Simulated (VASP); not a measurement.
Run report: BAs, geometry relaxation (part 2 of 2)

BAs (2 atoms in the cell); Kohn-Sham DFT of a periodic cell, PBE, VASP PAW PBE potentials, recommended, no spin polarisation (VASP 6.6.1); cutoff 250 eV, 12×12×12 k-mesh, Gaussian smearing of 0.02 eV. The structure derives from an entry of the Crystallography Open Database.

Geometry of the input (Å; fractional positions):
```
-0.0000  2.3948  2.3948
2.3948  0.0000  2.3948
2.3948  2.3948  -0.0000
B  0.0000  0.0000  0.0000
As 0.2500  0.2500  0.2500
```

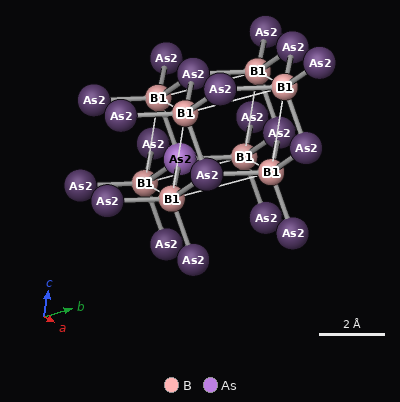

Fig. 1: The geometry at step 1, counting from 0 (ball-and-stick view of the cell of the calculation, seen slightly off an axis; neighbours outside the cell are drawn fainter; atoms are numbered from 1 in the order of the input).

Parts of OUTCAR, continued
```
 maximum number of plane-waves:       263
 NGX is ok and might be reduce to    18
   NGX =  9   NGY =  9   NGZ =  9

--------------------------------------- Ionic step        1  -------------------------------------------

 number of electron       8.0000005 magnetization

 Free energy of the ion-electron system (eV)
  ---------------------------------------------------
  ext. energy  EPLUGINS =         0.00000000
  ---------------------------------------------------
  free energy    TOTEN  =       -11.35495955 eV

  energy without entropy =      -11.35495955  energy(sigma->0) =      -11.35495955

------------------------ aborting loop because EDIFF is reached ----------------------------------------

  FORCE on cell =-STRESS in cart. coord.  units (eV):
  Direction    XX          YY          ZZ          XY          YZ          ZX
  --------------------------------------------------------------------------------------
  -------------------------------------------------------------------------------------
  Total        0.0105887      0.0105887      0.0105887      0.0000000      0.0000000      0.0000000
  in kB        0.6176293      0.6176293      0.6176293      0.0000000      0.0000000      0.0000000
  external PRESSURE =       0.6176293 kB  Pullay stress =       0.0000000 kB

 VOLUME and BASIS-vectors are now :
 -----------------------------------------------------------------------------
  energy-cutoff  :      250.00
  volume of cell :       27.47
      direct lattice vectors                 reciprocal lattice vectors
     0.000000000  2.394779440  2.394779440    -0.208787495  0.208787495  0.208787495
     2.394779440  0.000000000  2.394779440     0.208787495 -0.208787495  0.208787495
     2.394779440  2.394779440  0.000000000     0.208787495  0.208787495 -0.208787495

 POSITION                                       TOTAL-FORCE (eV/Angst)
 -----------------------------------------------------------------------------------
      0.00000      0.00000      0.00000        -0.000000     -0.000000     -0.000000
      1.19739      1.19739      1.19739         0.000000      0.000000      0.000000
 -----------------------------------------------------------------------------------
    total drift:                                0.000001      0.000001      0.000001

  FREE ENERGIE OF THE ION-ELECTRON SYSTEM (eV)
  ---------------------------------------------------
  free  energy   TOTEN  =       -11.3549595532 eV

  energy  without entropy=      -11.3549595532  energy(sigma->0) =      -11.35495955

--------------------------------------- Ionic step        2  -------------------------------------------

 number of electron       8.0000005 magnetization

------------------------ aborting loop because EDIFF is reached ----------------------------------------

  FORCE on cell =-STRESS in cart. coord.  units (eV):
  Direction    XX          YY          ZZ          XY          YZ          ZX
  --------------------------------------------------------------------------------------
  -------------------------------------------------------------------------------------
  Total       -0.0085552     -0.0085552     -0.0085552      0.0000000      0.0000000     -0.0000000
  in kB       -0.4986364     -0.4986364     -0.4986364      0.0000000      0.0000000     -0.0000000
  external PRESSURE =      -0.4986364 kB  Pullay stress =       0.0000000 kB

 VOLUME and BASIS-vectors are now :
 -----------------------------------------------------------------------------
  energy-cutoff  :      250.00
  volume of cell :       27.49
      direct lattice vectors                 reciprocal lattice vectors
     0.000000000  2.395391101  2.395391101    -0.208734181  0.208734181  0.208734181
     2.395391101  0.000000000  2.395391101     0.208734181 -0.208734181  0.208734181
     2.395391101  2.395391101  0.000000000     0.208734181  0.208734181 -0.208734181

 POSITION                                       TOTAL-FORCE (eV/Angst)
 -----------------------------------------------------------------------------------
      2.39539      2.39539      4.79078         0.000000      0.000000      0.000000
      1.19770      1.19770      1.19770        -0.000000     -0.000000     -0.000000
 -----------------------------------------------------------------------------------
    total drift:                                0.000001      0.000001      0.000001

  FREE ENERGIE OF THE ION-ELECTRON SYSTEM (eV)
  ---------------------------------------------------
  free  energy   TOTEN  =       -11.3549595639 eV

  energy  without entropy=      -11.3549595639  energy(sigma->0) =      -11.35495956

--------------------------------------- Ionic step        3  -------------------------------------------

 number of electron       8.0000005 magnetization

 Free energy of the ion-electron system (eV)
  ---------------------------------------------------
  ext. energy  EPLUGINS =         0.00000000
  ---------------------------------------------------
  free energy    TOTEN  =       -11.35496142 eV

  energy without entropy =      -11.35496142  energy(sigma->0) =      -11.35496142

 E-fermi :   6.1817     XC(G=0): -10.5488

 val. band max:        6.0468021025   @ k =   0.0000   0.0000   0.0000
 cond. band min:       7.2320090274   @ k =   0.4167   0.4167   0.0000
 fundamental gap:      1.1852069249
 Fermi energy:         6.1817385486

 k-point     1 :       0.0000    0.0000    0.0000
  band No.  band energies     occupation
      1      -9.2927      2.00000
      2       6.0468      2.00000
      3       6.0468      2.00000
      4       6.0468      2.00000
      5       9.3121      0.00000
      6       9.3121      0.00000
      7       9.3121      0.00000
      8      10.5992      0.00000

 k-point     2 :       0.0833    0.0000    0.0000
  band No.  band energies     occupation
      1      -9.1793      2.00000
      2       5.0084      2.00000
      3       5.8303      2.00000
      4       5.8303      2.00000
      5       9.4445      0.00000
      6       9.5976      0.00000
      7       9.5976      0.00000
      8      11.2450      0.00000

 k-point     3 :       0.1667    0.0000    0.0000
  band No.  band energies     occupation
      1      -8.8431      2.00000
      2       3.0962      2.00000
      3       5.3702      2.00000
      4       5.3702      2.00000
      5       9.2998      0.00000
      6      10.1916      0.00000
      7      10.1916      0.00000
      8      12.6098      0.00000

 k-point     4 :       0.2500    0.0000    0.0000
  band No.  band energies     occupation
      1      -8.2984      2.00000
      2       1.1276      2.00000
      3       4.9113      2.00000
      4       4.9113      2.00000
      5       9.0583      0.00000
      6      10.6837      0.00000
      7      10.6837      0.00000
      8      13.8959      0.00000

 k-point     5 :       0.3333    0.0000    0.0000
  band No.  band energies     occupation
      1      -7.5872      2.00000
      2      -0.6658      2.00000
      3       4.5430      2.00000
      4       4.5430      2.00000
      5       8.8475      0.00000
      6      10.8592      0.00000
      7      10.8592      0.00000
      8      14.7022      0.00000

 [... the levels of 18 k-points are left out ...]

 k-point    24 :      -0.4167    0.1667    0.0000
  band No.  band energies     occupation
      1      -6.1523      2.00000
      2      -2.3104      2.00000
      3       2.1136      2.00000
      4       3.7256      2.00000
      5       9.2596      0.00000
      6      11.5485      0.00000
      7      12.0697      0.00000
      8      15.2363      0.00000

 [... further k-points ...]

------------------------ aborting loop because EDIFF is reached ----------------------------------------

  FORCE on cell =-STRESS in cart. coord.  units (eV):
  Direction    XX          YY          ZZ          XY          YZ          ZX
  --------------------------------------------------------------------------------------
  -------------------------------------------------------------------------------------
  Total        0.0012891      0.0012891      0.0012891      0.0000000     -0.0000000      0.0000000
  in kB        0.0751666      0.0751666      0.0751666      0.0000000     -0.0000000      0.0000000
  external PRESSURE =       0.0751666 kB  Pullay stress =       0.0000000 kB

 VOLUME and BASIS-vectors are now :
 -----------------------------------------------------------------------------
  energy-cutoff  :      250.00
  volume of cell :       27.48
      direct lattice vectors                 reciprocal lattice vectors
     0.000000000  2.395069821  2.395069821    -0.208762181  0.208762181  0.208762181
     2.395069821  0.000000000  2.395069821     0.208762181 -0.208762181  0.208762181
     2.395069821  2.395069821  0.000000000     0.208762181  0.208762181 -0.208762181

 POSITION                                       TOTAL-FORCE (eV/Angst)
 -----------------------------------------------------------------------------------
      0.00000      0.00000      0.00000        -0.000000     -0.000000     -0.000000
      1.19753      1.19753      1.19753         0.000000      0.000000      0.000000
 -----------------------------------------------------------------------------------
    total drift:                                0.000001      0.000001      0.000001

  FREE ENERGIE OF THE ION-ELECTRON SYSTEM (eV)
  ---------------------------------------------------
  free  energy   TOTEN  =       -11.3549614186 eV

  energy  without entropy=      -11.3549614186  energy(sigma->0) =      -11.35496142

 reached required accuracy - stopping structural energy minimisation
```

CONTCAR
```
BAs
   1.00000000000000
     0.0000000000000000    2.3950698205164938    2.3950698205164938
     2.3950698205164938    0.0000000000000000    2.3950698205164938
     2.3950698205164938    2.3950698205164938    0.0000000000000000
  B               As
     1     1
Direct
     0.0000000000000000    0.0000000000000000    0.0000000000000000
     0.2500000000000000    0.2500000000000000    0.2500000000000000

  0.00000000E+00  0.00000000E+00  0.00000000E+00
  0.00000000E+00  0.00000000E+00  0.00000000E+00
```

Trajectory as extended XYZ (Å, eV, eV/Å), 3 frames, from step=0 to step=2
```
2
Lattice="0.0000 2.3948 2.3948 2.3948 0.0000 2.3948 2.3948 2.3948 0.0000" Properties=species:S:1:pos:R:3:forces:R:3 step=0 energy=-11.35496
B     0.0000    0.0000    0.0000    0.0000   0.0000   0.0000
As    1.1974    1.1974    1.1974    0.0000   0.0000   0.0000
2
Lattice="0.0000 2.3954 2.3954 2.3954 0.0000 2.3954 2.3954 2.3954 0.0000" Properties=species:S:1:pos:R:3:forces:R:3 step=1 energy=-11.35496
B     2.3954    2.3954    4.7908    0.0000   0.0000   0.0000
As    1.1977    1.1977    1.1977    0.0000   0.0000   0.0000
2
Lattice="0.0000 2.3951 2.3951 2.3951 0.0000 2.3951 2.3951 2.3951 0.0000" Properties=species:S:1:pos:R:3:forces:R:3 step=2 energy=-11.35496
B     0.0000    0.0000    0.0000    0.0000   0.0000   0.0000
As    1.1975    1.1975    1.1975    0.0000   0.0000   0.0000
```

Key numbers

```tsv
quantity	value
outcome	converged
space group (tolerance 0.01 Å)	F-43m (216)
electrons treated	8
free energy	−11.3550 eV
Fermi energy	6.182 eV
gap on the k-point mesh	1.19 eV
pressure	0.01 GPa
final volume	27.48 Å³
largest force (length of the vector) at the end	under 0.001 eV/Å
final cell	a = 3.387 Å, b = 3.387 Å, c = 3.387 Å, α = 60.00°, β = 60.00°, γ = 60.00°
hardware	1 thread of Intel Xeon (Sapphire Rapids), 64 GiB of memory available, shared host
wall time	8.7 s
peak memory	0.11 GiB
```

A closer look at the VASP input:

There is a fault in the input of the VASP run above. ENCUT = 250 eV lies below the default cutoff (ENMAX) of the B potential. An incomplete basis shows most in the stress, where it acts as a false pressure (Pulay stress), and so also in a relaxed cell. The usual choice for stresses is about 1.3 times the largest ENMAX.

So the calculation was run again with this line in the INCAR, and nothing else changed:

```
ENCUT = 420
```

|  | first run | second run |
| --- | --- | --- |
| relaxed volume per atom (Å³) | 13.74 | 13.97 |
| relaxed length of the first cell vector (Å) | 3.387 | 3.406 |
| gap on the k mesh (eV) | 1.19 | 1.21 |

With the change the relaxed volume per atom grows by 0.23 Å³ (1.7 %). As far as this setting goes, the second run's values are the better ones. The other settings and the input cell are as before, and weren't tested.

Both runs used VASP 6.6.1, the later one in a build with local bug fixes that don't change this comparison. The second took 16 s on one core of an Intel Xeon Platinum 8375C, on a shared host.

The run was started with:

```sh
cat potpaw_PBE.64/B/POTCAR potpaw_PBE.64/As/POTCAR > POTCAR
mpirun -np 1 vasp_std > vasp.out
```
